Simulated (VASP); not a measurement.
# Zn4Te3O: geometry relaxation (part 4 of 4)

The same run, continued: Zn4Te3O (P1, 8 atoms in the cell); Kohn-Sham DFT of a periodic cell, PBE, VASP PAW PBE potentials, recommended, no spin polarisation (VASP 6.6.1); cutoff 520 eV, 6×6×6 k-mesh, Gaussian smearing of 0.15 eV. The structure was built on a prototype by a generator; it need not be a known phase.

Geometry of the input (Å; fractional positions):
```
-2.9167  2.9988  5.5402
2.9653  -2.9968  5.5642
2.8396  2.9198  -5.5392
Zn 0.6562  0.7078  0.5783
Zn 0.0946  0.1229  0.4054
Zn 0.3050  0.9002  0.0194
Zn 0.9083  0.2900  0.9989
Te 0.4851  0.5083  0.0048
Te 0.2501  0.7736  0.5058
Te 0.7539  0.2551  0.5307
O  0.0033  0.0089  0.0110
```

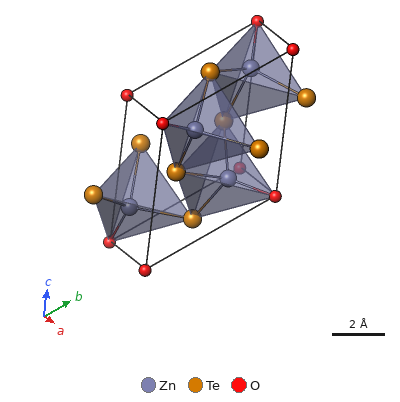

**Figure 1.** The geometry at step 10, counting from 0 (polyhedral view of the reduced cell, seen slightly off an axis; polyhedra are completed across the faces of the cell).

## Parts of OUTCAR, continued
```
 k-point     3 :       0.3333   -0.0000    0.0000
  band No.  band energies     occupation
      1     -15.2451      2.00000
      2      -8.1065      2.00000
      3      -7.4846      2.00000
      4      -7.1327      2.00000
      5      -3.8870      2.00000
      6      -3.8830      2.00000
      7      -3.8492      2.00000
      8      -3.5514      2.00000
      9      -3.5338      2.00000
     10      -3.5160      2.00000
     11      -3.4912      2.00000
     12      -3.4829      2.00000
     13      -3.4223      2.00000
     14      -3.3915      2.00000
     15      -3.3539      2.00000
     16      -3.3514      2.00000
     17      -3.3298      2.00000
     18      -3.3290      2.00000
     19      -3.3145      2.00000
     20      -3.3011      2.00000
     21      -3.2964      2.00000
     22      -3.2168      2.00000
     23      -3.1058      2.00000
     24      -3.0692      2.00000
     25      -1.6649      2.00000
     26      -1.5797      2.00000
     27      -1.2751      2.00000
     28      -0.4268      2.00000
     29      -0.1875      2.00000
     30       0.0864      2.00000
     31       0.7277      2.00000
     32       1.0408      2.00000
     33       1.3374      2.00000
     34       1.8354      2.00000
     35       2.1408      2.00000
     36       2.8955      1.99627
     37       5.1434      0.00000
     38       6.0075      0.00000
     39       6.4719      0.00000
     40       6.9902      0.00000
     41       7.4090      0.00000
     42       7.6289      0.00000
     43       7.8137      0.00000

 k-point     4 :       0.5000    0.0000    0.0000
  band No.  band energies     occupation
      1     -15.2444      2.00000
      2      -7.8930      2.00000
      3      -7.6920      2.00000
      4      -7.1758      2.00000
      5      -3.8892      2.00000
      6      -3.8732      2.00000
      7      -3.8366      2.00000
      8      -3.5378      2.00000
      9      -3.5253      2.00000
     10      -3.5187      2.00000
     11      -3.5019      2.00000
     12      -3.4896      2.00000
     13      -3.4534      2.00000
     14      -3.4113      2.00000
     15      -3.3573      2.00000
     16      -3.3481      2.00000
     17      -3.3318      2.00000
     18      -3.3246      2.00000
     19      -3.3199      2.00000
     20      -3.3066      2.00000
     21      -3.2874      2.00000
     22      -3.2779      2.00000
     23      -3.0923      2.00000
     24      -3.0905      2.00000
     25      -1.6423      2.00000
     26      -1.5399      2.00000
     27      -0.8449      2.00000
     28      -0.7841      2.00000
     29      -0.1499      2.00000
     30       0.0081      2.00000
     31       0.9407      2.00000
     32       1.0718      2.00000
     33       1.3317      2.00000
     34       1.7890      2.00000
     35       1.8385      2.00000
     36       2.8262      1.99962
     37       5.8018      0.00000
     38       5.9927      0.00000
     39       6.0780      0.00000
     40       6.9581      0.00000
     41       7.6509      0.00000
     42       8.0784      0.00000
     43       8.2781      0.00000

 k-point     5 :       0.0000    0.1667    0.0000
  band No.  band energies     occupation
      1     -15.2464      2.00000
      2      -8.3105      2.00000
      3      -7.3019      2.00000
      4      -7.0408      2.00000
      5      -3.9032      2.00000
      6      -3.8827      2.00000
      7      -3.8699      2.00000
      8      -3.5676      2.00000
      9      -3.5251      2.00000
     10      -3.5156      2.00000
     11      -3.5067      2.00000
     12      -3.4376      2.00000
     13      -3.4138      2.00000
     14      -3.3646      2.00000
     15      -3.3491      2.00000
     16      -3.3416      2.00000
     17      -3.3327      2.00000
     18      -3.3267      2.00000
     19      -3.3117      2.00000
     20      -3.3054      2.00000
     21      -3.2943      2.00000
     22      -3.1424      2.00000
     23      -3.0818      2.00000
     24      -3.0063      2.00000
     25      -1.7317      2.00000
     26      -1.6325      2.00000
     27      -1.5097      2.00000
     28      -0.3780      2.00000
     29      -0.2453      2.00000
     30       0.0891      2.00000
     31       0.5272      2.00000
     32       1.0918      2.00000
     33       1.3511      2.00000
     34       2.0077      2.00000
     35       2.6308      2.00000
     36       2.9690      1.97272
     37       4.1839      0.00000
     38       6.0007      0.00000
     39       6.2921      0.00000
     40       6.8486      0.00000
     41       7.2956      0.00000
     42       7.4942      0.00000
     43       8.2451      0.00000

 [... the levels of 18 k-points are left out ...]

 k-point    24 :       0.5000    0.0000    0.1667
  band No.  band energies     occupation
      1     -15.2444      2.00000
      2      -8.0057      2.00000
      3      -7.5202      2.00000
      4      -7.2141      2.00000
      5      -3.8781      2.00000
      6      -3.8747      2.00000
      7      -3.8503      2.00000
      8      -3.5459      2.00000
      9      -3.5320      2.00000
     10      -3.5107      2.00000
     11      -3.4875      2.00000
     12      -3.4718      2.00000
     13      -3.4403      2.00000
     14      -3.4006      2.00000
     15      -3.3676      2.00000
     16      -3.3514      2.00000
     17      -3.3315      2.00000
     18      -3.3267      2.00000
     19      -3.3133      2.00000
     20      -3.3050      2.00000
     21      -3.2815      2.00000
     22      -3.2332      2.00000
     23      -3.1435      2.00000
     24      -3.0833      2.00000
     25      -1.7787      2.00000
     26      -1.6148      2.00000
     27      -1.2910      2.00000
     28      -0.5762      2.00000
     29      -0.0495      2.00000
     30       0.2185      2.00000
     31       0.6853      2.00000
     32       1.0627      2.00000
     33       1.5262      2.00000
     34       1.9912      2.00000
     35       2.4321      2.00000
     36       2.7867      1.99991
     37       4.9105      0.00000
     38       6.0061      0.00000
     39       6.5553      0.00000
     40       6.6736      0.00000
     41       7.3436      0.00000
     42       7.5762      0.00000
     43       7.8552      0.00000

 [... further k-points ...]

------------------------ aborting loop because EDIFF is reached ----------------------------------------

  FORCE on cell =-STRESS in cart. coord.  units (eV):
  Direction    XX          YY          ZZ          XY          YZ          ZX
  --------------------------------------------------------------------------------------
  -------------------------------------------------------------------------------------
  Total        0.0216051     -0.0057495     -0.0985357     -0.0017037     -0.0112293     -0.0145963
  in kB        0.1800202     -0.0479066     -0.8210280     -0.0141958     -0.0935661     -0.1216210
  external PRESSURE =      -0.2296381 kB  Pullay stress =       0.0000000 kB

 VOLUME and BASIS-vectors are now :
 -----------------------------------------------------------------------------
  energy-cutoff  :      520.00
  volume of cell :      192.29
      direct lattice vectors                 reciprocal lattice vectors
    -2.910569264  2.913693325  5.665498769    -0.000051831  0.171693506  0.088180572
     2.915439791 -2.909861087  5.667408941     0.171574072 -0.000041125  0.088164885
     2.911385612  2.910059796 -5.664370930     0.171614252  0.171686545 -0.000131810

 POSITION                                       TOTAL-FORCE (eV/Angst)
 -----------------------------------------------------------------------------------
      1.80850      1.71767      4.43768        -0.005388      0.000289     -0.008518
      1.23813      1.14784     -1.24283        -0.003983      0.001960      0.011025
      1.79473     -1.75158      6.84982         0.008710     -0.001201      0.014558
     -1.68335      1.72715      6.87025         0.001022      0.003445     -0.013524
      0.05774     -0.01700      5.64389        -0.003076      0.004597     -0.004117
      2.97687     -0.01989      2.81278         0.003904     -0.007781      0.003828
      0.06558      2.88165      2.81152         0.000220      0.016623     -0.004803
     -2.84911      2.89782      5.64400        -0.001409     -0.017931      0.001551
 -----------------------------------------------------------------------------------
    total drift:                                0.013048     -0.029204     -0.007136

  FREE ENERGIE OF THE ION-ELECTRON SYSTEM (eV)
  ---------------------------------------------------
  free  energy   TOTEN  =       -23.5646130751 eV

  energy  without entropy=      -23.5637688586  energy(sigma->0) =      -23.56419097

 reached required accuracy - stopping structural energy minimisation
```

## CONTCAR
```
Zn4Te3O
   1.00000000000000
    -2.9105692644757650    2.9136933254483144    5.6654987686326157
     2.9154397913436072   -2.9098610871912163    5.6674089405034733
     2.9113856123792190    2.9100597959922823   -5.6643709304876388
  Zn              Te              O
     4     3     1
Direct
     0.6861367803758387    0.7014687246949791    0.6046805443845933
     0.0874194096702987    0.1028091531336675    0.4097126486555435
     0.3031936051940047    0.9119144291883002    0.0063749702315266
     0.9024508290874803    0.3168240909983430    0.0067356874239367
     0.4947600981688323    0.5075003240080715    0.0062471506527821
     0.2444629318601407    0.7587426064556732    0.5070873919214944
     0.7426791317513868    0.2590113233869625    0.5056249686934016
     0.9953761138920114    0.0086507981339976    0.0078259380367227

  0.00000000E+00  0.00000000E+00  0.00000000E+00
  0.00000000E+00  0.00000000E+00  0.00000000E+00
  0.00000000E+00  0.00000000E+00  0.00000000E+00
  0.00000000E+00  0.00000000E+00  0.00000000E+00
  0.00000000E+00  0.00000000E+00  0.00000000E+00
  0.00000000E+00  0.00000000E+00  0.00000000E+00
  0.00000000E+00  0.00000000E+00  0.00000000E+00
  0.00000000E+00  0.00000000E+00  0.00000000E+00
```

## Trajectory as extended XYZ (Å, eV, eV/Å), 11 of the 20 frames kept, from step=0 to step=19
```
8
Lattice="-2.9167 2.9988 5.5402 2.9653 -2.9968 5.5642 2.8396 2.9198 -5.5392" Properties=species:S:1:pos:R:3:forces:R:3 step=0 energy=-22.99280
Zn    1.8271    1.5352    4.3710   -0.3247   1.1115  -0.2332
Zn    1.2396    1.0988   -1.0376    0.4381   0.4064  -1.1977
Zn    1.8349   -1.7264    6.5909   -0.2488   0.0323   0.8567
Zn    1.0474    4.7710    1.1128    0.9384  -0.0480   0.5691
Te    0.1059   -0.0546    5.4899   -0.5112   0.3028   0.5418
Te    3.0007   -0.0915    2.8883    0.5522  -0.3585  -1.1697
Te    0.0649    3.0457    2.6564   -0.2462  -1.0278   0.9088
O     0.0480    0.0155    0.0068   -0.5979  -0.4188  -0.2759
8
Lattice="-3.0244 2.9762 5.6370 2.9321 -3.0701 5.6382 2.9918 3.0368 -5.6863" Properties=species:S:1:pos:R:3:forces:R:3 step=2 energy=-23.37874
Zn    1.7999    1.6098    4.3860   -0.1167   0.3069  -0.2664
Zn    1.3172    1.1628   -1.1589   -0.1980  -0.1496  -0.3204
Zn    1.7579   -1.7953    6.7411   -0.0481  -0.2167   0.3333
Zn   -1.8377    1.8062    6.7987    0.1961  -0.0825   0.3362
Te    0.0031   -0.0826    5.6099   -0.0830   0.2232   0.1705
Te    3.0624   -0.1177    2.8175   -0.0422   0.1596  -0.3769
Te    0.0385    3.0033    2.7311    0.1147  -0.2460   0.2924
O    -0.0234    6.0010   -0.0609    0.1772   0.0051  -0.1686
8
Lattice="-2.9494 2.9062 5.5557 2.8903 -2.9771 5.5624 2.9437 2.9705 -5.5930" Properties=species:S:1:pos:R:3:forces:R:3 step=4 energy=-23.51881
Zn    1.7771    1.6349    4.3091    0.0417   0.0325  -0.0704
Zn    1.2939    1.1378   -1.1853   -0.2241  -0.1096  -0.0224
Zn    1.7340   -1.7491    6.6912    0.0568  -0.2180   0.0480
Zn   -1.7486    1.7635    6.7388   -0.0680  -0.1174   0.0547
Te    0.0021   -0.0477    5.5555   -0.0176   0.0984  -0.0322
Te    3.0321   -0.0923    2.7349   -0.1485   0.2103   0.0518
Te    0.0621    2.9016    2.7392    0.1258   0.0344  -0.0307
O     2.8937    2.8796    5.4956    0.2339   0.0692   0.0012
8
Lattice="-2.9235 2.9223 5.5759 2.9263 -2.9567 5.5961 2.9166 2.9492 -5.5943" Properties=species:S:1:pos:R:3:forces:R:3 step=6 energy=-23.54116
Zn    1.8046    1.6522    4.3396    0.0627   0.0797   0.0156
Zn    1.2765    1.1264   -1.1848   -0.1110   0.0055  -0.0637
Zn    1.7768   -1.7389    6.7336    0.0806  -0.0883   0.0272
Zn   -1.7150    1.7774    6.7734   -0.0184  -0.0473   0.0153
Te    0.0311   -0.0228    5.5825    0.0190   0.0097  -0.0305
Te    3.0443   -0.0721    2.7645   -0.1579   0.0704   0.0590
Te    0.0847    2.9076    2.7635    0.0087  -0.0195  -0.0463
O    -2.9017    2.9055    5.5452    0.1163  -0.0102   0.0234
8
Lattice="-2.9096 2.9287 5.5841 2.9429 -2.9453 5.6109 2.9028 2.9378 -5.5932" Properties=species:S:1:pos:R:3:forces:R:3 step=8 energy=-23.54353
Zn    1.8174    1.6609    4.3529    0.0733   0.0946   0.0602
Zn    1.2677    1.1205   -1.1851   -0.0611   0.0605  -0.0819
Zn    1.7969   -1.7331    6.7531    0.0962  -0.0302   0.0042
Zn   -1.6973    1.7833    6.7889   -0.0032  -0.0129  -0.0075
Te    0.0449   -0.0103    5.5945    0.0360  -0.0229  -0.0371
Te    3.0496   -0.0619    2.7772   -0.1639   0.0000   0.0747
Te    0.0959    2.9086    2.7753   -0.0411  -0.0385  -0.0558
O    -2.8818    2.9133    5.5525    0.0637  -0.0507   0.0432
8
Lattice="-2.9281 2.9160 5.6447 2.9337 -2.9429 5.6627 2.9227 2.9369 -5.6593" Properties=species:S:1:pos:R:3:forces:R:3 step=10 energy=-23.55320
Zn    1.8200    1.6691    4.3945    0.0055   0.0659   0.0776
Zn    1.2585    1.1234   -1.2152    0.0052   0.0513  -0.0731
Zn    1.7964   -1.7462    6.8227   -0.0077  -0.0454   0.0245
Zn   -1.7171    1.7669    6.8626    0.0168  -0.0636  -0.0136
Te    0.0342   -0.0141    5.6463    0.0562  -0.0380  -0.0338
Te    3.0234   -0.0571    2.8058    0.0103   0.0127  -0.0037
Te    0.0891    2.8933    2.7945   -0.0858   0.0246   0.0082
O    -2.8850    2.8958    5.6172   -0.0005  -0.0075   0.0141
8
Lattice="-2.9218 2.9036 5.6516 2.9192 -2.9282 5.6642 2.9164 2.9222 -5.6650" Properties=species:S:1:pos:R:3:forces:R:3 step=11 energy=-23.55832
Zn    1.8137    1.6720    4.4037   -0.0257   0.0371   0.0454
Zn    1.2505    1.1230   -1.2267    0.0106   0.0393  -0.0349
Zn    1.7888   -1.7438    6.8293   -0.0268  -0.0446   0.0196
Zn   -1.7148    1.7535    6.8691    0.0332  -0.0758  -0.0145
Te    0.0351   -0.0153    5.6465    0.0286  -0.0277  -0.0184
Te    3.0034   -0.0533    2.8079    0.0316   0.0358  -0.0280
Te    0.0800    2.8803    2.7958   -0.0444   0.0106   0.0338
O    -2.8741    2.8814    5.6264   -0.0070   0.0253  -0.0029
8
Lattice="-2.9150 2.9064 5.6650 2.9196 -2.9188 5.6751 2.9102 2.9134 -5.6722" Properties=species:S:1:pos:R:3:forces:R:3 step=13 energy=-23.56106
Zn    1.8148    1.6843    4.4234   -0.0262   0.0236   0.0086
Zn    1.2467    1.1269   -1.2361   -0.0023   0.0330   0.0062
Zn    1.7914   -1.7424    6.8469   -0.0028  -0.0179   0.0142
Zn   -1.7049    1.7488    6.8833    0.0446  -0.0454  -0.0181
Te    0.0440   -0.0132    5.6553    0.0154  -0.0280  -0.0050
Te    3.0001   -0.0445    2.8153   -0.0260   0.0331  -0.0191
Te    0.0743    2.8808    2.8071   -0.0121  -0.0257   0.0151
O    -2.8644    2.8852    5.6410    0.0093   0.0273  -0.0018
8
Lattice="-2.9135 2.9140 5.6826 2.9186 -2.9136 5.6864 2.9119 2.9114 -5.6833" Properties=species:S:1:pos:R:3:forces:R:3 step=15 energy=-23.56306
Zn    1.8123    1.7067    4.4463   -0.0092   0.0050  -0.0043
Zn    1.2438    1.1394   -1.2470   -0.0211   0.0115   0.0305
Zn    1.7918   -1.7471    6.8680    0.0238  -0.0049   0.0030
Zn   -1.6930    1.7393    6.8984    0.0141  -0.0149  -0.0219
Te    0.0529   -0.0152    5.6653    0.0044  -0.0036  -0.0080
Te    2.9909   -0.0286    2.8202   -0.0477   0.0129   0.0165
Te    0.0671    2.8823    2.8214    0.0201   0.0001  -0.0204
O    -2.8576    2.8976    5.6597    0.0157  -0.0061   0.0045
8
Lattice="-2.9125 2.9108 5.6698 2.9088 -2.9097 5.6687 2.9140 2.9106 -5.6701" Properties=species:S:1:pos:R:3:forces:R:3 step=17 energy=-23.56405
Zn    1.8039    1.7165    4.4378    0.0031  -0.0054   0.0076
Zn    1.2389    1.1480   -1.2454   -0.0082  -0.0028   0.0087
Zn    1.7870   -1.7515    6.8517    0.0133  -0.0152   0.0115
Zn   -1.6862    1.7250    6.8760   -0.0153  -0.0081  -0.0198
Te    0.0534   -0.0199    5.6471    0.0013   0.0203  -0.0075
Te    2.9720   -0.0186    2.8107    0.0206  -0.0182   0.0090
Te    0.0644    2.8757    2.8132   -0.0152   0.0616  -0.0133
O    -2.8511    2.8972    5.6481    0.0003  -0.0323   0.0038
8
Lattice="-2.9106 2.9137 5.6655 2.9154 -2.9099 5.6674 2.9114 2.9101 -5.6644" Properties=species:S:1:pos:R:3:forces:R:3 step=19 energy=-23.56461
Zn    1.8085    1.7177    4.4377   -0.0054   0.0003  -0.0085
Zn    1.2381    1.1478   -1.2428   -0.0040   0.0020   0.0110
Zn    1.7947   -1.7516    6.8498    0.0087  -0.0012   0.0146
Zn   -1.6834    1.7272    6.8703    0.0010   0.0034  -0.0135
Te    0.0577   -0.0170    5.6439   -0.0031   0.0046  -0.0041
Te    2.9769   -0.0199    2.8128    0.0039  -0.0078   0.0038
Te    0.0656    2.8817    2.8115    0.0002   0.0166  -0.0048
O    -2.8491    2.8978    5.6440   -0.0014  -0.0179   0.0016
```

## Key numbers

| quantity | value |
| --- | --- |
| outcome | converged |
| space group (tolerance 0.01 Å) | P1 (1) |
| electrons treated | 72 |
| free energy | −23.5646 eV |
| gap on the k-point mesh | 0.31 eV |
| pressure | −0.02 GPa |
| final volume | 192.29 Å³ |
| largest force (length of the vector) at the end | 0.018 eV/Å |
| final cell | a = 7.004 Å, b = 7.006 Å, c = 7.002 Å, α = 130.84°, β = 130.86°, γ = 72.02° |
| wall time | 21 min (CPU time 2.6 h) |
| peak memory | 0.69 GiB |

Hardware used: 8 MPI ranks of Intel Xeon Platinum 8488C (Sapphire Rapids). The host was shared with other jobs.

Launch command:

```sh
cat potpaw_PBE.64/Zn/POTCAR potpaw_PBE.64/Te/POTCAR potpaw_PBE.64/O/POTCAR > POTCAR
mpirun -np 8 vasp_std > vasp.out
```

Refining the calculation:

There is a warning in the output of the VASP run above:

```
You have a (more or less) 'small supercell' and for smaller cells
it is recommended to use the reciprocal-space projection scheme!
The real-space optimization is not efficient for small cells and it
is also less accurate ...
Therefore, set LREAL=.FALSE. in the INCAR file.
```

LREAL = Auto evaluates the projectors on a real-space grid. That approximation is meant to save time in large cells, and LREAL = .FALSE. avoids its error.

So the calculation was run again with this line in the INCAR, all else as before:

```
LREAL = .FALSE.
```

The warning no longer appears.

|  | first run | second run |
| --- | --- | --- |
| energy per atom, σ → 0 (eV) | -2.9455 | -2.9452 |
| relaxed volume per atom (Å³) | 24.04 | 24.03 |
| relaxed length of the first cell vector (Å) | 7.004 | 6.995 |
| relaxed length of the second cell vector (Å) | 7.006 | 6.997 |
| relaxed length of the third cell vector (Å) | 7.002 | 6.995 |
| gap on the k mesh (eV) | 0.31 | 0.31 |

Here the values hardly move, which could only be known by checking.

Both runs used VASP 6.6.1, the later one in a build with local bug fixes. The second took 83 min on one core of an Intel Xeon 6975P-C, on a shared host.
